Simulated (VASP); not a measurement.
# Driving VASP from ASE on MgCu2, part 2 of 3

Do ASE scripts that read MgCu2 from different structure formats give one answer, and do several routes find one equilibrium volume? All runs use LDA. Left out of this account: 1 further run (self-consistent run: a reference on another mesh). The start is a cell from a database of measured crystal structures.

VASP 6.6.1; LDA; plane waves and PAW (Mg, Cu).

So far. Step 2 (A single point (LDA, through ASE)): The pressure is -8.23 GPa and the largest force 0.000 eV/Å, so the cell is not at a minimum at these settings. Step 3 (Self-consistent run (LDA, through ASE)): The energy lies +11.09 meV an atom from the first script, on another mesh.

The database entry behind the starting cell differs from later determinations by our own check (0.1 to 0.3 % short, probably kX units), so it need not match the best structure at ambient conditions.

## Step 4: Relaxing cell and atoms (LDA, through ASE)

Properties are meant for the cell that this level of theory prefers, so cell and atoms are relaxed first (ISIF = 3) until forces and stress are small; EDIFFG sets the threshold.

run.py reads:

```python
import numpy as np
from ase.calculators.vasp import Vasp
from ase import Atoms

atoms = Atoms(['Mg', 'Mg', 'Cu', 'Cu', 'Cu', 'Cu'],
              cell=[[0.0, 3.5105, 3.5105], [3.5105, 0.0, 3.5105], [3.5105, 3.5105, 0.0]],
              scaled_positions=[[0.0, 0.0, 0.0], [0.25, 0.25, 0.25], [0.625, 0.625, 0.625], [0.125, 0.625, 0.625], [0.625, 0.625, 0.125], [0.625, 0.125, 0.625]],
              pbc=True)

calc = Vasp(
    xc='lda',
    pp='LDA',
    prec='Accurate',
    encut=400,
    ediff=1e-06,
    nelm=100,
    ismear=-1,
    sigma=0.05,
    lreal=False,
    algo='Normal',
    nbands=30,
    lasph=True,
    lorbit=11,
    lwave=False,
    lcharg=False,
    kpar=4,
    ibrion=2,
    nsw=60,
    isif=3,
    ediffg=-0.01,
    pp_version='64',
    setups={'Mg': '', 'Cu': ''},
    kpts=(8, 8, 8),
    gamma=True,
    txt='vasp.out',
)
atoms.calc = calc

print("energy (eV):", round(atoms.get_potential_energy(), 6))
print("Fermi level (eV):", round(calc.get_fermi_level(), 4))
print("forces (eV/A):")
print(np.round(atoms.get_forces(), 4))
print("stress (GPa, Voigt, tension positive):", np.round(atoms.get_stress() * 160.21766, 3))
print("cell (A, degrees):", np.round(atoms.cell.cellpar(), 4))
print("volume (A^3):", round(atoms.get_volume(), 4))
print("positions:")
print(np.round(atoms.get_scaled_positions(), 5))
```

PAW data sets: Mg and Cu (LDA family, release 64).

Run with:

```sh
> export ASE_VASP_COMMAND="mpirun -np 4 vasp_std"
> python run.py
```

What it wrote:

```text
energy (eV): -23.685541
Fermi level (eV): 6.1771
forces (eV/A):
[[ 0. -0.  0.]
 [-0.  0. -0.]
 [-0. -0.  0.]
 [-0. -0.  0.]
 [-0. -0.  0.]
 [-0. -0.  0.]]
stress (GPa, Voigt, tension positive): [-0.09 -0.09 -0.09  0.    0.   -0.  ]
cell (A, degrees): [ 4.8276  4.8276  4.8276 60.     60.     60.    ]
volume (A^3): 79.558
positions:
[[0.    0.    0.   ]
 [0.25  0.25  0.25 ]
 [0.625 0.625 0.625]
 [0.125 0.625 0.625]
 [0.625 0.625 0.125]
 [0.625 0.125 0.625]]
```

Wall time 17 s (4 MPI ranks of Intel Xeon 6975P-C (Granite Rapids), shared host); peak memory 0.72 GiB.

The INCAR that ASE wrote:

```
ENCUT = 400.000000
SIGMA = 0.050000
EDIFF = 1.00e-06
EDIFFG = -1.00e-02
ALGO = Normal
PREC = Accurate
IBRION = 2
ISIF = 3
ISMEAR = -1
KPAR = 4
LORBIT = 11
NBANDS = 30
NELM = 100
NSW = 60
LASPH = .TRUE.
LCHARG = .FALSE.
LWAVE = .FALSE.
LREAL = .FALSE.
```

ASE turned this into the KPOINTS:

```
KPOINTS created by Atomic Simulation Environment
0
Gamma
8 8 8
0 0 0
```

vasp.out:

```text
[... set-up lines as in an earlier step ...]
 entering main loop
       N       E                     dE             d eps       ncg     rms          rms(c)
[... 14 cycles as in an earlier step ...]
   1 F= -.23503894E+02 E0= -.23493847E+02  d E =-.235039E+02
 curvature:   0.00 expect dE= 0.000E+00 dE for cont linesearch  0.000E+00
 trial: gam= 0.00000 g(F)=  0.309E-48 g(S)=  0.477E+00 ort = 0.000E+00 (trialstep = 0.100E+01)
 search vector abs. value=  0.477E+00
 bond charge predicted
       N       E                     dE             d eps       ncg     rms          rms(c)
DAV:   1    -0.399421428304E+02   -0.16438E+02   -0.18008E+02  1914   0.237E+02    0.374E+01
DAV:   2    -0.409148136306E+02   -0.97267E+00   -0.23910E+02  1936   0.356E+02    0.226E+01
DAV:   3    -0.243799468970E+02    0.16535E+02   -0.55687E+01  2004   0.140E+02    0.467E+00
DAV:   4    -0.240951599700E+02    0.28479E+00   -0.23239E+00  2496   0.190E+01    0.311E+00
DAV:   5    -0.236880209388E+02    0.40714E+00   -0.85249E-01  2534   0.119E+01    0.106E+00
DAV:   6    -0.237010006718E+02   -0.12980E-01   -0.34374E-01  2332   0.112E+01    0.103E+00
DAV:   7    -0.236764561112E+02    0.24545E-01   -0.96343E-02  2398   0.636E+00    0.622E-02
DAV:   8    -0.236766917909E+02   -0.23568E-03   -0.27954E-03  2026   0.525E-01    0.489E-02
DAV:   9    -0.236766489680E+02    0.42823E-04   -0.32251E-04  2390   0.345E-01    0.178E-02
DAV:  10    -0.236766488107E+02    0.15728E-06   -0.45628E-05  2476   0.133E-01    0.117E-02
DAV:  11    -0.236766461624E+02    0.26483E-05   -0.67350E-06  1844   0.570E-02    0.282E-03
DAV:  12    -0.236766460159E+02    0.14653E-06   -0.67390E-07   966   0.140E-02
   2 F= -.23676646E+02 E0= -.23666776E+02  d E =-.172752E+00
 trial-energy change:   -0.172752  1 .order   -0.157446   -0.476728    0.161835
 step:   0.7719(harm=  0.7466)  dis= 0.00000  next Energy=   -23.694923 (dE=-0.191E+00)
 bond charge predicted
       N       E                     dE             d eps       ncg     rms          rms(c)
DAV:   1    -0.243656280447E+02   -0.68898E+00   -0.97633E+00  1854   0.637E+01    0.660E+00
DAV:   2    -0.240357040603E+02    0.32992E+00   -0.64925E+00  2016   0.565E+01    0.362E+00
DAV:   3    -0.237191015667E+02    0.31660E+00   -0.15122E+00  1964   0.280E+01    0.122E+00
DAV:   4    -0.236955317677E+02    0.23570E-01   -0.47255E-02  2588   0.448E+00    0.716E-02
DAV:   5    -0.236954943825E+02    0.37385E-04   -0.26194E-03  2316   0.765E-01    0.656E-02
DAV:   6    -0.236954395169E+02    0.54866E-04   -0.23701E-04  2816   0.294E-01    0.112E-02
DAV:   7    -0.236954390852E+02    0.43166E-06   -0.28005E-05  2676   0.759E-02    0.401E-03
DAV:   8    -0.236954392772E+02   -0.19198E-06   -0.74452E-07  1088   0.113E-02
   3 F= -.23695439E+02 E0= -.23685541E+02  d E =-.191546E+00
 curvature:  -0.37 expect dE=-0.177E-04 dE for cont linesearch -0.177E-04
 trial: gam= 0.00000 g(F)=  0.323E-48 g(S)=  0.480E-04 ort =-0.479E-02 (trialstep = 0.954E+00)
 search vector abs. value=  0.480E-04
 reached required accuracy - stopping structural energy minimisation
```

OUTCAR, selected parts (step 4):

```text
 Found     29 irreducible k-points:

   NELECT =      48.0000    total number of electrons

 E-fermi :   6.1771

 k-point     1 :       0.0000    0.0000    0.0000
  band No.  band energies     occupation
    ...
     21       4.5649      2.00000
     22       6.0622      1.81753
     23       6.2102      0.68102
     24       6.2102      0.68102
     25       6.2102      0.68102
     26       9.0945      0.00000
     27       9.0945      0.00000
     28       9.3195      0.00000
     29       9.3195      0.00000
     30       9.3195      0.00000

 k-point     2 :       0.1250    0.0000    0.0000
  band No.  band energies     occupation
    ...
     19       4.3716      2.00000
     20       4.3716      2.00000
     21       4.5650      2.00000
     22       5.1954      2.00000
     23       6.1270      1.46332
     24       6.3664      0.04443
     25       6.3664      0.04443
     26       8.6821      0.00000
     27       8.6821      0.00000
     28       9.6648      0.00000
    ...

  Total        0.0446221      0.0446221      0.0446221      0.0000000     -0.0000000     -0.0000000
  in kB        0.8986222      0.8986222      0.8986222      0.0000000     -0.0000000     -0.0000000
  external PRESSURE =       0.8986222 kB  Pullay stress =       0.0000000 kB

  energy-cutoff  :      400.00
  volume of cell :       79.56
      direct lattice vectors                 reciprocal lattice vectors
     0.000000000  3.413641665  3.413641665    -0.146471144  0.146471144  0.146471144
     3.413641665 -0.000000000  3.413641665     0.146471144 -0.146471144  0.146471144
     3.413641665  3.413641665 -0.000000000     0.146471144  0.146471144 -0.146471144

 POSITION                                       TOTAL-FORCE (eV/Angst)
 -----------------------------------------------------------------------------------
      0.00000      0.00000      0.00000         0.000000     -0.000000      0.000000
      1.70682      1.70682      1.70682        -0.000000      0.000000     -0.000000
      4.26705      4.26705      4.26705        -0.000000     -0.000000      0.000000
      4.26705      2.56023      2.56023        -0.000000     -0.000000      0.000000
      2.56023      2.56023      4.26705        -0.000000     -0.000000      0.000000
      2.56023      4.26705      2.56023        -0.000000     -0.000000      0.000000
 -----------------------------------------------------------------------------------
    total drift:                                0.000000      0.000000      0.000000

  FREE ENERGIE OF THE ION-ELECTRON SYSTEM (eV)
  ---------------------------------------------------
  free  energy   TOTEN  =       -23.6954392772 eV

  energy  without entropy=      -23.6756427873  energy(sigma->0) =      -23.68554103

 reached required accuracy - stopping structural energy minimisation

 total charge
# of ion       s       p       d       tot
------------------------------------------
    1        0.204   0.158   0.028   0.391
    2        0.204   0.158   0.028   0.391
    3        0.514   0.443   9.163  10.120
    4        0.514   0.443   9.163  10.120
    5        0.514   0.443   9.163  10.120
    6        0.514   0.443   9.163  10.120
--------------------------------------------------
tot          2.466   2.088  36.709  41.263

[... 8 parts as in an earlier step ...]

[... 5 further parts left out ...]
```

CONTCAR:

```
Mg Cu
   1.00000000000000
     0.0000000000000000    3.4136416653313888    3.4136416653313888
     3.4136416653313888   -0.0000000000000000    3.4136416653313888
     3.4136416653313888    3.4136416653313888   -0.0000000000000000
  Mg              Cu
     2     4
Direct
     0.0000000000000000    0.0000000000000000    0.0000000000000000
     0.2500000000000000    0.2500000000000000    0.2500000000000000
     0.6250000000000000    0.6250000000000000    0.6250000000000000
     0.1250000000000000    0.6250000000000000    0.6250000000000000
     0.6250000000000000    0.6250000000000000    0.1250000000000000
     0.6250000000000000    0.1250000000000000    0.6250000000000000
```

After so large a change of volume the plane waves of the start cell no longer fit, so the final stress carries a basis-set error. The run keeps the 48 symmetry operations of its start, so it cannot find a distortion of lower symmetry.

Step by step:

```tsv
step	energy less that of the first step (eV)	largest force (eV/Å)	pressure (GPa)	volume (Å³)
1	0.0000	0.0000	-8.23	86.52
2	-0.1728	0.0000	3.12	77.57
3	-0.1915	0.0000	0.09	79.56
```

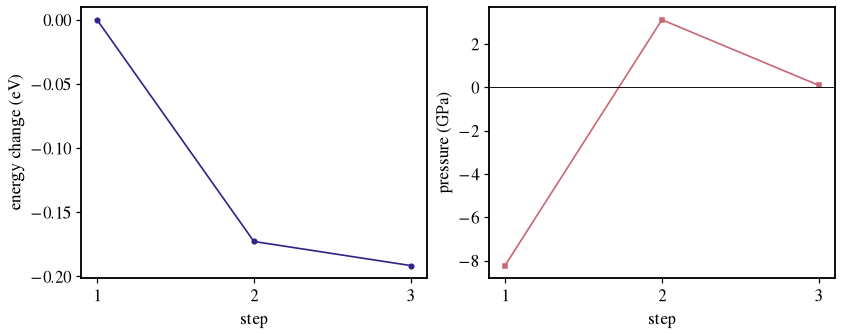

Energy and pressure along the relaxation.

```tsv
conventional cell, symmetrised	before	after	change
a (Å)	7.021	6.827	-2.8 %
b (Å)	7.021	6.827	-2.8 %
c (Å)	7.021	6.827	-2.8 %
volume (Å³/atom)	14.42	13.26	-8.1 %
```

The relaxed structure:

```
Mg Cu
1.0
     0.00000    3.41364    3.41364
     3.41364    0.00000    3.41364
     3.41364    3.41364    0.00000
Mg Cu
2 4
Direct
  0.00000 0.00000 0.00000
  0.25000 0.25000 0.25000
  0.62500 0.62500 0.62500
  0.12500 0.62500 0.62500
  0.62500 0.62500 0.12500
  0.62500 0.12500 0.62500
```

Numbers from this step:

| Property | Result |
| --- | --- |
| irreducible k points | 29 |
| free energy (TOTEN) | -23.70 eV |
| energy at zero smearing | -23.69 eV |
| Fermi energy | 6.177 eV |
| pressure | 0.08986 GPa |
| SCF cycles over all ionic steps | 34 |

It ends with forces that vanish by symmetry and a pressure of 0.09 GPa.

## Step 5: Energy against volume, from ASE (LDA)

An ASE loop scales the volume and fits the energies, which gives the bulk modulus from energies alone.

run.py reads:

```python
import numpy as np
from ase.calculators.vasp import Vasp
from ase.io import read
from ase.eos import EquationOfState
from ase.units import GPa

atoms = read('MgCu2.cif')

calc = Vasp(
    xc='lda',
    pp='LDA',
    prec='Accurate',
    encut=400,
    ediff=1e-06,
    nelm=100,
    ismear=-1,
    sigma=0.05,
    lreal=False,
    algo='Normal',
    nbands=30,
    lasph=True,
    lorbit=11,
    lwave=False,
    lcharg=False,
    kpar=4,
    isif=2,
    pp_version='64',
    setups={'Mg': '', 'Cu': ''},
    kpts=(8, 8, 8),
    gamma=True,
    txt='vasp.out',
)
atoms.calc = calc

cell, volumes, energies = atoms.get_cell(), [], []
for x in [0.94, 0.96, 0.98, 1.0, 1.02, 1.04, 1.06]:
    atoms.set_cell(cell * x ** (1 / 3), scale_atoms=True)
    volumes.append(atoms.get_volume())
    energies.append(atoms.get_potential_energy())
    print(f"{x:.2f}  V = {volumes[-1]:.4f} A^3  E = {energies[-1]:.6f} eV")
v0, e0, b0 = EquationOfState(volumes, energies, eos="birchmurnaghan").fit()
print(f"V0 = {v0:.4f} A^3  E0 = {e0:.6f} eV  B0 = {b0 / GPa:.2f} GPa")
```

MgCu2.cif reads:

```cif
data_MgCu2
_cell_length_a 4.96459671
_cell_length_b 4.96459671
_cell_length_c 4.96459671
_cell_angle_alpha 60.00000000
_cell_angle_beta 60.00000000
_cell_angle_gamma 60.00000000
_space_group_name_H-M_alt 'P1'
_space_group_name_Hall 'P 1'
_space_group_IT_number 1
loop_
_space_group_symop_operation_xyz
'x,y,z'
loop_
_atom_site_label
_atom_site_type_symbol
_atom_site_symmetry_multiplicity
_atom_site_Wyckoff_symbol
_atom_site_fract_x
_atom_site_fract_y
_atom_site_fract_z
_atom_site_occupancy
Mg1 Mg 1 a 0.0000000000 0.0000000000 0.0000000000 1
Mg2 Mg 1 a 0.2500000000 0.2500000000 0.2500000000 1
Cu1 Cu 1 a 0.6250000000 0.6250000000 0.6250000000 1
Cu2 Cu 1 a 0.1250000000 0.6250000000 0.6250000000 1
Cu3 Cu 1 a 0.6250000000 0.6250000000 0.1250000000 1
Cu4 Cu 1 a 0.6250000000 0.1250000000 0.6250000000 1
```

What it wrote:

```text
<dir> UserWarning: The minimum volume of your fit is not in your volumes.  You may not have a minimum in your dataset!
  warnings.warn(
0.94  V = 81.3326 A^3  E = -23.655928 eV
0.96  V = 83.0631 A^3  E = -23.622705 eV
0.98  V = 84.7936 A^3  E = -23.567865 eV
1.00  V = 86.5241 A^3  E = -23.493847 eV
1.02  V = 88.2545 A^3  E = -23.402926 eV
1.04  V = 89.9850 A^3  E = -23.297147 eV
1.06  V = 91.7155 A^3  E = -23.177770 eV
V0 = 79.8709 A^3  E0 = -23.665219 eV  B0 = 114.90 GPa
```

It took 53 s on 4 MPI ranks; peak memory 0.75 GiB.

ASE turned this into the INCAR:

```
ENCUT = 400.000000
SIGMA = 0.050000
EDIFF = 1.00e-06
ALGO = Normal
PREC = Accurate
ISIF = 2
ISMEAR = -1
KPAR = 4
LORBIT = 11
NBANDS = 30
NELM = 100
LASPH = .TRUE.
LCHARG = .FALSE.
LWAVE = .FALSE.
LREAL = .FALSE.
```

ASE turned this into the KPOINTS:

```
KPOINTS created by Atomic Simulation Environment
0
Gamma
8 8 8
0 0 0
```

VASP's own log, vasp.out (the last of its runs):

```text
[banner, memory and clock lines left out]
running    4 mpi-ranks, on    1 nodes
 distrk:  each k-point on    1 cores,    4 groups
 distr:  one band on    1 cores,    1 groups

 POSCAR found type information on POSCAR MgCu
 POSCAR found :  2 types and       6 ions
 LDA part: xc-table for (Slater(with rela. corr.)+CA(PZ))
 , standard interpolation
 POSCAR, INCAR and KPOINTS ok, starting setup
 FFT: planning ... GRIDC
 FFT: planning ... GRID_SOFT
 FFT: planning ... GRID
 WAVECAR not read
 WARNING: random wavefunctions but no delay for mixing, default for NELMDL
 entering main loop
       N       E                     dE             d eps       ncg     rms          rms(c)
DAV:   1     0.330629009873E+03    0.33063E+03   -0.17627E+04  1740   0.188E+03
DAV:   2    -0.183482950035E+01   -0.33246E+03   -0.32149E+03  1740   0.363E+02
DAV:   3    -0.269737572919E+02   -0.25139E+02   -0.22239E+02  1926   0.152E+02
DAV:   4    -0.276196475453E+02   -0.64589E+00   -0.64273E+00  2466   0.298E+01
DAV:   5    -0.276274185048E+02   -0.77710E-02   -0.77698E-02  2638   0.269E+00    0.192E+01
DAV:   6    -0.287810889112E+02   -0.11537E+01   -0.79380E+01  1994   0.189E+02    0.144E+01
DAV:   7    -0.233383423771E+02    0.54427E+01   -0.19818E+01  2156   0.910E+01    0.199E+00
DAV:   8    -0.234866156066E+02   -0.14827E+00   -0.39991E+00  2658   0.332E+01    0.436E+00
DAV:   9    -0.231915633648E+02    0.29505E+00   -0.97026E-01  2194   0.198E+01    0.620E-01
DAV:  10    -0.231892076945E+02    0.23557E-02   -0.45428E-02  2668   0.232E+00    0.250E-01
DAV:  11    -0.231880111775E+02    0.11965E-02   -0.67545E-03  2630   0.153E+00    0.695E-02
DAV:  12    -0.231879607188E+02    0.50459E-04   -0.59119E-04  2500   0.371E-01    0.220E-02
DAV:  13    -0.231879551335E+02    0.55853E-05   -0.25971E-05  2712   0.780E-02    0.367E-03
DAV:  14    -0.231879550351E+02    0.98344E-07   -0.15665E-06  1338   0.206E-02
   1 F= -.23187955E+02 E0= -.23177770E+02  d E =-.203702E-01
```

OUTCAR, selected parts (step 5):

```text
   ENCUT  =  400.0 eV  29.40 Ry    5.42 a.u.   8.25  8.25  8.25*2*pi/ulx,y,z

   NELECT =      48.0000    total number of electrons

 E-fermi :   4.8757

 k-point     1 :       0.0000    0.0000    0.0000
  band No.  band energies     occupation
    ...
     18       2.6767      2.00000
     19       3.3181      2.00000
     20       3.3181      2.00000
     21       3.3181      2.00000
     22       4.8660      1.09584
     23       5.0801      0.03298
     24       5.0801      0.03298
     25       5.0801      0.03298
     26       7.6012      0.00000
     27       7.6012      0.00000
    ...

  Total       -6.9248281     -6.9248281     -6.9248281     -0.0000000     -0.0000000     -0.0000000
  in kB     -120.9697504   -120.9697504   -120.9697504     -0.0000000     -0.0000000     -0.0000000
  external PRESSURE =    -120.9697504 kB  Pullay stress =       0.0000000 kB

 POSITION                                       TOTAL-FORCE (eV/Angst)
 -----------------------------------------------------------------------------------
      0.00000      0.00000      0.00000         0.000000      0.000000      0.000000
      2.53098      1.46126      1.03327        -0.000000     -0.000000     -0.000000
      6.32746      3.65316      2.58317        -0.000000     -0.000000     -0.000000
      3.79647      3.65316      2.58317        -0.000000     -0.000000      0.000000
      5.06197      2.92253      0.51663        -0.000000     -0.000000     -0.000000
      5.06197      1.46126      2.58317        -0.000000     -0.000000      0.000000
 -----------------------------------------------------------------------------------
    total drift:                                0.000000      0.000000      0.000000

  FREE ENERGIE OF THE ION-ELECTRON SYSTEM (eV)
  ---------------------------------------------------
  free  energy   TOTEN  =       -23.1879550351 eV

  energy  without entropy=      -23.1675848548  energy(sigma->0) =      -23.17776994

[... 3 parts as in an earlier step ...]

[... 13 further parts left out ...]
```

The minimum lies outside the volumes of the loop, so the fit is an extrapolation and is not used; the loop should be centred on a relaxed cell.

## Correction: the volumes don't enclose the minimum

The output of the script in step 5 has a warning from the fit:

```text
UserWarning: The minimum volume of your fit is not in your volumes.  You may not have a minimum in your dataset!
```

The volumes run from 81.33 to 91.72 Å³, and the fitted minimum lies outside them, so V0 and B0 are extrapolated. The series was run again and carried on in the same steps to smaller cells, 22 single points in all with the same INCAR and KPOINTS. As before, the given cell is only scaled. These are the seven round the lowest energy:

| volume (Å³) | energy (eV) |
| --- | --- |
| 74.4106 | -23.511442 |
| 76.1411 | -23.596506 |
| 77.8716 | -23.646418 |
| 79.6021 | -23.664713 |
| 81.3326 | -23.655928 |
| 83.0631 | -23.622705 |
| 84.7936 | -23.567864 |

A Birch-Murnaghan fit through them gives V0 = 79.87 Å³ and B0 = 115.2 GPa, where the first fit had 79.87 Å³ and 114.9 GPa. The inner five points alone give 79.87 Å³ and 115.0 GPa, which shows how firm the fit is. The first series took 53 s, and the extended one 3.3 min. The first run was on 4 MPI ranks of Intel Xeon 6975P-C (Granite Rapids), shared host. The new runs used another build of VASP 6.6.1, on 4 MPI ranks of AMD EPYC (Zen 4) in a virtual machine, shared host.

(Continued in part 3 of 3.)

[Lines on the potential files, build, host, timing and source positions are cut from VASP's logs without a mark.]

[Logs are printed without paths, hosts, clocks, repeated set-up lines and the standing remarks that a program may print on its own settings, such as how far it seeks lower states.]

[Hosts, paths, dates, database ids (printed as entryN), source tags and the programs' standing remarks are cut or masked in the printed files.]
